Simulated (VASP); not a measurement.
# Sn3O: geometry relaxation (part 1 of 2)

System: Sn3O (4 atoms in the cell).
Method: Kohn-Sham DFT of a periodic cell, PBE, VASP PAW PBE potentials, recommended, no spin polarisation (VASP 6.6.1).

The structure was made by swapping elements on the sites of another compound; it need not be a known phase. It belongs to a series of runs on one base structure; here: anti-BiF3 (D0_3) type (Fm-3m, No. 225).

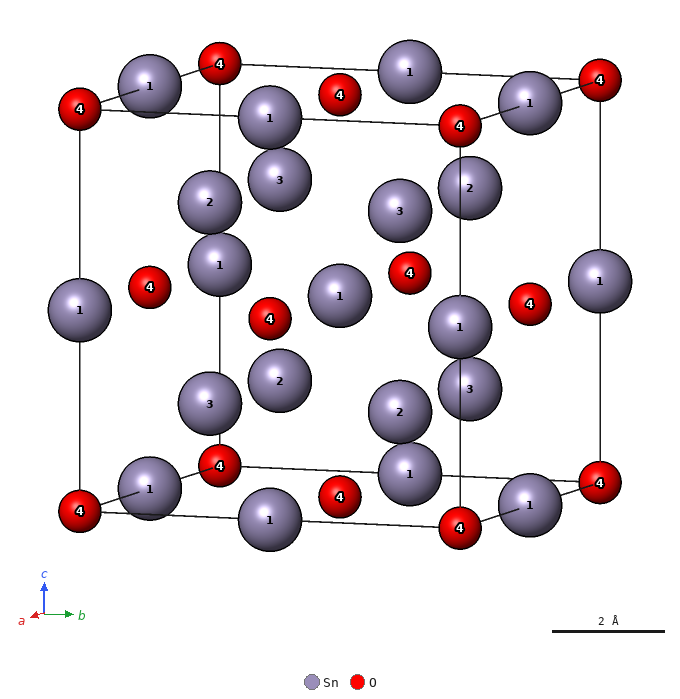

**Figure 1.** The starting structure (ball-and-stick view of the cell 4 times as large as that of the calculation, set on its symmetry axes, seen slightly off an axis; atoms are numbered from 1 in the order of the input). An atom can appear more than once, as a periodic image.

INCAR
```
PREC = Accurate
ENCUT = 600
EDIFF = 1E-6
ISMEAR = 0
SIGMA = 0.1
LREAL = F
LASPH = T
NELM = 100
ALGO = Normal
ISIF = 3
LWAVE = F
LCHARG = F
GGA = PE
IBRION = 2
NSW = 90
EDIFFG = -0.04
```

KPOINTS
```
regular mesh
0
Gamma
  4 4 4
```

POSCAR
```
Sn3O
1.0
    0.0000000000      3.6439372876      3.6439372876
    3.6439372876      0.0000000000      3.6439372876
    3.6439372876      3.6439372876      0.0000000000
Sn O
3 1
Direct
    0.5000000000      0.5000000000      0.5000000000
    0.2500000000      0.2500000000      0.2500000000
    0.7500000000      0.7500000000      0.7500000000
    0.0000000000      0.0000000000      0.0000000000
```

Hardware: 1 thread of Intel Xeon (Granite Rapids), 64 GiB of memory available, shared host.

Run as:
```bash
cat potpaw_PBE.64/Sn_d/POTCAR potpaw_PBE.64/O/POTCAR > POTCAR
mpirun -np 1 vasp_std > vasp.out
```

OSZICAR
```
N       E                     dE             d eps       ncg     rms          rms(c)
DAV:   1     0.464310753397E+03    0.46431E+03   -0.26730E+04   448   0.281E+03
DAV:   2     0.510186672382E+02   -0.41329E+03   -0.40521E+03   448   0.606E+02
DAV:   3    -0.147086209105E+02   -0.65727E+02   -0.61863E+02   548   0.203E+02
DAV:   4    -0.192972493252E+02   -0.45886E+01   -0.44493E+01   504   0.487E+01
DAV:   5    -0.194470654151E+02   -0.14982E+00   -0.14951E+00   556   0.909E+00    0.105E+01
DAV:   6    -0.191463711877E+02    0.30069E+00   -0.31804E+01   624   0.272E+01    0.191E+01
DAV:   7    -0.165105538829E+02    0.26358E+01   -0.16584E+01   544   0.126E+01    0.407E+00
DAV:   8    -0.164526406381E+02    0.57913E-01   -0.10037E+00   484   0.474E+00    0.398E+00
DAV:   9    -0.160481707376E+02    0.40447E+00   -0.22721E+00   576   0.657E+00    0.312E+00
DAV:  10    -0.159692304893E+02    0.78940E-01   -0.21814E-01   464   0.217E+00    0.160E+00
DAV:  11    -0.159561401194E+02    0.13090E-01   -0.44741E-02   536   0.903E-01    0.850E-01
DAV:  12    -0.159553698930E+02    0.77023E-03   -0.10326E-02   500   0.579E-01    0.877E-01
DAV:  13    -0.159513461907E+02    0.40237E-02   -0.25444E-03   632   0.296E-01    0.650E-01
DAV:  14    -0.159471926853E+02    0.41535E-02   -0.87002E-03   608   0.343E-01    0.201E-01
DAV:  15    -0.159472432799E+02   -0.50595E-04   -0.52994E-04   508   0.131E-01    0.188E-01
DAV:  16    -0.159469968269E+02    0.24645E-03   -0.28810E-04   432   0.801E-02    0.109E-01
DAV:  17    -0.159468813567E+02    0.11547E-03   -0.43540E-04   476   0.836E-02    0.103E-02
DAV:  18    -0.159468837940E+02   -0.24373E-05   -0.17745E-05   456   0.389E-02    0.115E-02
DAV:  19    -0.159468830615E+02    0.73254E-06   -0.16316E-06   320   0.721E-03
   1 F= -.15946883E+02 E0= -.15942549E+02  d E =-.159469E+02
       N       E                     dE             d eps       ncg     rms          rms(c)
DAV:   1    -0.250373679094E+02   -0.90905E+01   -0.17167E+02   552   0.156E+02    0.197E+01
DAV:   2    -0.201924543691E+02    0.48449E+01   -0.40060E+01   504   0.599E+01    0.114E+01
DAV:   3    -0.167072624439E+02    0.34852E+01   -0.89926E+00   648   0.360E+01    0.437E+00
DAV:   4    -0.162925170442E+02    0.41475E+00   -0.27128E+00   576   0.185E+01    0.279E+00
DAV:   5    -0.162240967880E+02    0.68420E-01   -0.84359E-01   572   0.534E+00    0.161E+00
DAV:   6    -0.161727746061E+02    0.51322E-01   -0.10384E-01   492   0.277E+00    0.715E-01
DAV:   7    -0.161672816641E+02    0.54929E-02   -0.30917E-02   572   0.855E-01    0.136E-01
DAV:   8    -0.161688537366E+02   -0.15721E-02   -0.37604E-03   488   0.390E-01    0.342E-01
DAV:   9    -0.161670731253E+02    0.17806E-02   -0.81324E-03   644   0.383E-01    0.847E-02
DAV:  10    -0.161669952152E+02    0.77910E-04   -0.60652E-04   480   0.218E-01    0.248E-02
DAV:  11    -0.161669999892E+02   -0.47741E-05   -0.51937E-05   524   0.632E-02    0.132E-02
DAV:  12    -0.161669932947E+02    0.66946E-05   -0.14934E-05   524   0.481E-02    0.173E-03
DAV:  13    -0.161669931447E+02    0.14994E-06   -0.13873E-06   296   0.964E-03
   2 F= -.16166993E+02 E0= -.16161766E+02  d E =-.220110E+00
       N       E                     dE             d eps       ncg     rms          rms(c)
DAV:   1    -0.162039783524E+02   -0.36985E-01   -0.80453E-01   552   0.126E+01    0.117E+00
DAV:   2    -0.161826457947E+02    0.21333E-01   -0.11724E-01   512   0.336E+00    0.794E-01
DAV:   3    -0.161727154526E+02    0.99303E-02   -0.49830E-02   584   0.143E+00    0.455E-01
DAV:   4    -0.161684187113E+02    0.42967E-02   -0.14579E-02   544   0.139E+00    0.604E-02
DAV:   5    -0.161682835063E+02    0.13521E-03   -0.79815E-04   488   0.247E-01    0.290E-02
DAV:   6    -0.161682164755E+02    0.67031E-04   -0.70532E-05   480   0.929E-02    0.993E-03
DAV:   7    -0.161682128244E+02    0.36512E-05   -0.93898E-06   492   0.316E-02    0.396E-03
DAV:   8    -0.161682102743E+02    0.25501E-05   -0.10131E-06   224   0.152E-02    0.812E-04
DAV:   9    -0.161682100264E+02    0.24786E-06   -0.25937E-07   224   0.745E-03
   3 F= -.16168210E+02 E0= -.16163057E+02  d E =-.221327E+00
```

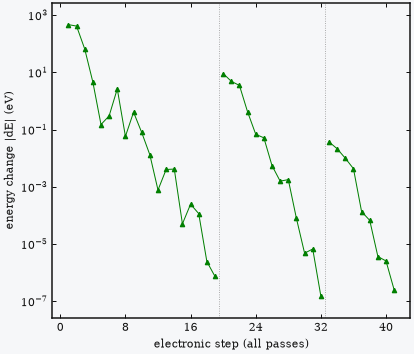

**Figure 2.** Convergence of the self-consistent field: energy change |dE| against the electronic step. Each stretch between dotted lines is the SCF of one geometry step of a relaxation. The 3 ionic steps take 9 to 19 electronic steps each. The density is held fixed in the first few steps, and dE rises again when its update begins.

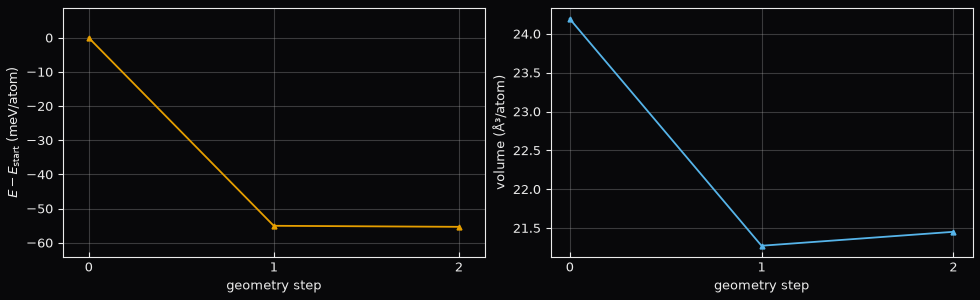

**Figure 3.** Progress of the relaxation, step by step (steps are counted from 0).

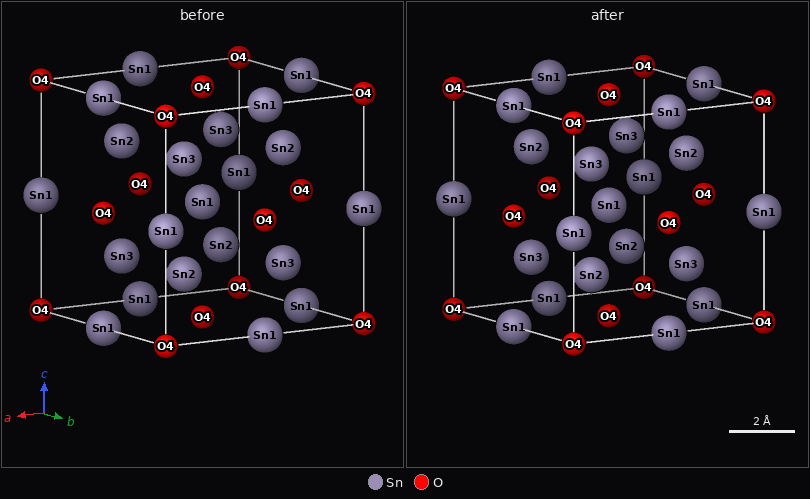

**Figure 4.** Before (left) and after (right) the relaxation, at one scale (ball-and-stick view of the cell 4 times as large as that of the calculation, set on its symmetry axes, seen at an oblique angle). After 2 geometry steps the energy has fallen by 55.3 meV per atom. All forces vanish by symmetry, so only the cell relaxes. The atoms keep their places relative to the cell (all moves are under 0.005 Å). Cell: a = b = c 7.288 → 7.002 Å (−3.9 %). Volume −11.3 %. The space group stays Fm-3m (No. 225).

Parts of OUTCAR
```
PREC = Accurate
   ENCUT = 600
   EDIFF = 1E-6
   ISMEAR = 0
   LREAL = F
   LASPH = T
   NELM = 100
   ISIF = 3
   GGA = PE
   IBRION = 2
   NSW = 90
   EDIFFG = -0.04

 ion  position               nearest neighbor table
   1  0.500  0.500  0.500-   2 3.16   2 3.16   2 3.16   2 3.16   3 3.16   3 3.16   3 3.16   3 3.16

   2  0.250  0.250  0.250-   1 3.16   1 3.16   1 3.16   1 3.16   3 3.64   3 3.64   3 3.64   3 3.64
                             3 3.64   3 3.64
   3  0.750  0.750  0.750-   1 3.16   1 3.16   1 3.16   1 3.16   2 3.64   2 3.64   2 3.64   2 3.64
                             2 3.64   2 3.64
   4  0.000  0.000  0.000-

  LATTYP: Found a face centered cubic cell.
 ALAT       =     7.2878745752

  Lattice vectors:

 A1 = (   0.0000000000,   3.6439372876,   3.6439372876)
 A2 = (   3.6439372876,   0.0000000000,   3.6439372876)
 A3 = (   3.6439372876,   3.6439372876,   0.0000000000)

Analysis of symmetry for initial positions (statically):
=====================================================================
 Subroutine PRICEL returns:
 Original cell was already a primitive cell.

 Routine SETGRP: Setting up the symmetry group for a
 face centered cubic supercell.

 Subroutine GETGRP returns: Found 48 space group operations
 (whereof 48 operations were pure point group operations)
 out of a pool of 48 trial point group operations.

The static configuration has the point symmetry O_h .

Analysis of symmetry for dynamics (positions and initial velocities):
=====================================================================
 Subroutine PRICEL returns:
 Original cell was already a primitive cell.

 Routine SETGRP: Setting up the symmetry group for a
 face centered cubic supercell.

 Subroutine GETGRP returns: Found 48 space group operations
 (whereof 48 operations were pure point group operations)
 out of a pool of 48 trial point group operations.

The dynamic configuration has the point symmetry O_h .

 Subroutine INISYM returns: Found 48 space group operations
 (whereof 48 operations are pure point group operations),
 and found     1 'primitive' translations

----------------------------------------------------------------------------------------

                                     Primitive cell

  volume of cell :      96.7704

  direct lattice vectors                    reciprocal lattice vectors
     0.000000000  3.643937288  3.643937288    -0.137214217  0.137214217  0.137214217
     3.643937288  0.000000000  3.643937288     0.137214217 -0.137214217  0.137214217
     3.643937288  3.643937288  0.000000000     0.137214217  0.137214217 -0.137214217

  length of vectors
     5.153305533  5.153305533  5.153305533     0.237661995  0.237661995  0.237661995

  position of ions in fractional coordinates (direct lattice)
     0.500000000  0.500000000  0.500000000
     0.250000000  0.250000000  0.250000000
     0.750000000  0.750000000  0.750000000
     0.000000000  0.000000000  0.000000000

  ion indices of the primitive-cell ions
   primitive index   ion index
                 1           1
                 2           2
                 3           3
                 4           4

----------------------------------------------------------------------------------------

 KPOINTS: regular mesh

Automatic generation of k-mesh.
 Grid dimensions read from file:
 generate k-points for:    4    4    4

 Generating k-lattice:

  Cartesian coordinates                     Fractional coordinates (reciprocal lattice)
    -0.034303554  0.034303554  0.034303554     0.250000000  0.000000000  0.000000000
     0.034303554 -0.034303554  0.034303554     0.000000000  0.250000000  0.000000000
     0.034303554  0.034303554 -0.034303554     0.000000000  0.000000000  0.250000000

  Length of vectors
     0.059415499  0.059415499  0.059415499

  Shift w.r.t. Gamma in fractional coordinates (k-lattice)
     0.000000000  0.000000000  0.000000000

 Subroutine IBZKPT returns following result:
 ===========================================

 Found      8 irreducible k-points:

 Following reciprocal coordinates:
            Coordinates               Weight
  0.000000  0.000000  0.000000      1.000000
  0.250000  0.000000  0.000000      8.000000
  0.500000  0.000000  0.000000      4.000000
  0.250000  0.250000  0.000000      6.000000
  0.500000  0.250000  0.000000     24.000000
 -0.250000  0.250000  0.000000     12.000000
  0.500000  0.500000  0.000000      3.000000
 -0.250000  0.500000  0.250000      6.000000
   k-points           NKPTS =      8   k-points in BZ     NKDIM =      8   number of bands    NBANDS=     28
   number of dos      NEDOS =    301   number of ions     NIONS =      4
   total plane-waves  NPLWV =  74088
   dimension x,y,z NGX =    42 NGY =   42 NGZ =   42
   dimension x,y,z NGXF=    84 NGYF=   84 NGZF=   84
   ions per type =               3   1
   NGX,Y,Z   is equivalent  to a cutoff of  13.55, 13.55, 13.55 a.u.
   NGXF,Y,Z  is equivalent  to a cutoff of  27.10, 27.10, 27.10 a.u.
 SYSTEM =  unknown system
   PREC   = accura    normal or accurate (medium, high low for compatibility)
   ISTART =      0    job   : 0-new  1-cont  2-samecut
   ICHARG =      2    charge: 1-file 2-atom 10-const
   ISPIN  =      1    spin polarized calculation?
   LNONCOLLINEAR =      F non collinear calculations
   LSORBIT =      F    spin-orbit coupling
   LASPH  =      T    aspherical Exc in radial PAW
   ENCUT  =  600.0 eV  44.10 Ry    6.64 a.u.  10.29 10.29 10.29*2*pi/ulx,y,z
   NELM   =    100;   NELMIN=  2; NELMDL= -5     # of ELM steps
   EDIFF  = 0.1E-05   stopping-criterion for ELM
   LREAL  =      F    real-space projection
   EDIFFG = -.4E-01   stopping-criterion for IOM
   NSW    =     90    number of steps for IOM
   IBRION =      2    ionic relax: 0-MD 1-quasi-New 2-CG
   NFREE  =      1    steps in history (QN), initial steepest desc. (CG)
   ISIF   =      3    stress and relaxation
   ISYM   =      2    0-nonsym 1-usesym 2-fastsym
   POTIM  = 0.5000    time-step for ionic-motion
   TEBEG  =    0.0;   TEEND  =   0.0 temperature during run
   PSTRESS=    0.0 pullay stress
   NELECT =      48.0000    total number of electrons
   NUPDOWN=      -1.0000    fix difference up-down
   EMIN   =  10.00;   EMAX   =-10.00  energy-range for DOS
   EFERMI =   0.00;   METHOD = LEGACY
   ISMEAR =     0;   SIGMA  =   0.10  broadening in eV -4-tet -1-fermi 0-gaus
   EFERMI_NEDOS =   21; number of points for ismear=-14 and -15
   IALGO  =     38    algorithm
   IMIX   =      4    mixing-type and parameters
     AMIX     =   0.40;   BMIX     =  1.00
     AMIX_MAG =   1.60;   BMIX_MAG =  1.00
  volume/ion in A,a.u.               =      24.19       163.26
  Fermi-wavevector in a.u.,A,eV,Ry     =   1.295909  2.448912 22.849338  1.679379
  Thomas-Fermi vector in A             =   2.427398
   LORBIT       =      0    0 simple, 1 ext, 2 COOP (PROOUT), +10 PAW based schemes
   GGA     = PE    functional components
   LHFCALC =     F    Hartree Fock is set to
   AEXX    =    0.0000 exact exchange contribution
   IVDW    =     0    specifies the selected vdW correction
   LEPSILON=     F    determine dielectric tensor
   LRPA    =     F    only Hartree local field effects (RPA)
 conjugate gradient relaxation of ions
 non-spin polarized calculation
 Gauss-broadening in eV      SIGMA  =   0.10
  energy-cutoff  :      600.00
  volume of cell :       96.77
 maximum number of plane-waves:      3250
 NGX is ok and might be reduce to    42
   NGX = 21   NGY = 21   NGZ = 21

--------------------------------------- Ionic step        1  -------------------------------------------

 number of electron      47.9999990 magnetization

 Free energy of the ion-electron system (eV)
  ---------------------------------------------------
  ext. energy  EPLUGINS =         0.00000000
  ---------------------------------------------------
  free energy    TOTEN  =       -15.94688306 eV

  energy without entropy =      -15.93821576  energy(sigma->0) =      -15.94254941

------------------------ aborting loop because EDIFF is reached ----------------------------------------

  FORCE on cell =-STRESS in cart. coord.  units (eV):
  Direction    XX          YY          ZZ          XY          YZ          ZX
  --------------------------------------------------------------------------------------
  -------------------------------------------------------------------------------------
  Total       -3.4800971     -3.4800971     -3.4800971     -0.0000000      0.0000000      0.0000000
  in kB      -57.6181447    -57.6181447    -57.6181447     -0.0000000      0.0000000      0.0000000
  external PRESSURE =     -57.6181447 kB  Pullay stress =       0.0000000 kB

 VOLUME and BASIS-vectors are now :
```

(Continued in part 2 of 2.)

Run time: the PBE cell relaxation behind this (4 atoms in its input) took 50 s of wall time on one MPI rank of Intel Xeon 6975P-C (Granite Rapids). The machine was shared with other jobs.

A second look at the settings:

There is a warning in the output of the VASP run above:

```
Your highest band is occupied at some k-points! Unless you are
performing a calculation for an insulator or semiconductor, without
unoccupied bands, you have included TOO FEW BANDS!! Please increase
the parameter NBANDS in file INCAR to ensure that the highest band
is unoccupied at all k-points. It is always recommended to include
a few unoccupied bands to accelerate the convergence of
molecular-dynamics runs (even for insulators or semiconductors),
since the presence of unoccupied bands improves wavefunction
prediction and helps to suppress 'band-crossings'.
```

With 28 bands the highest one wasn't always empty. A run without an empty band can't tell whether further states should be occupied, and if they should, its results are off.

The run was repeated with this line in the INCAR, and nothing else changed:

```
NBANDS = 40
```

The warning no longer appears.

|  | first run | second run |
| --- | --- | --- |
| energy per atom, σ → 0 (eV) | -4.0408 | -4.0408 |

Here the values hardly move, which could only be known by checking.

Both runs used VASP 6.6.1, the later one in a build with local bug fixes. The second took 128 s on one core of an Intel Xeon Platinum 8259CL, on a shared host.
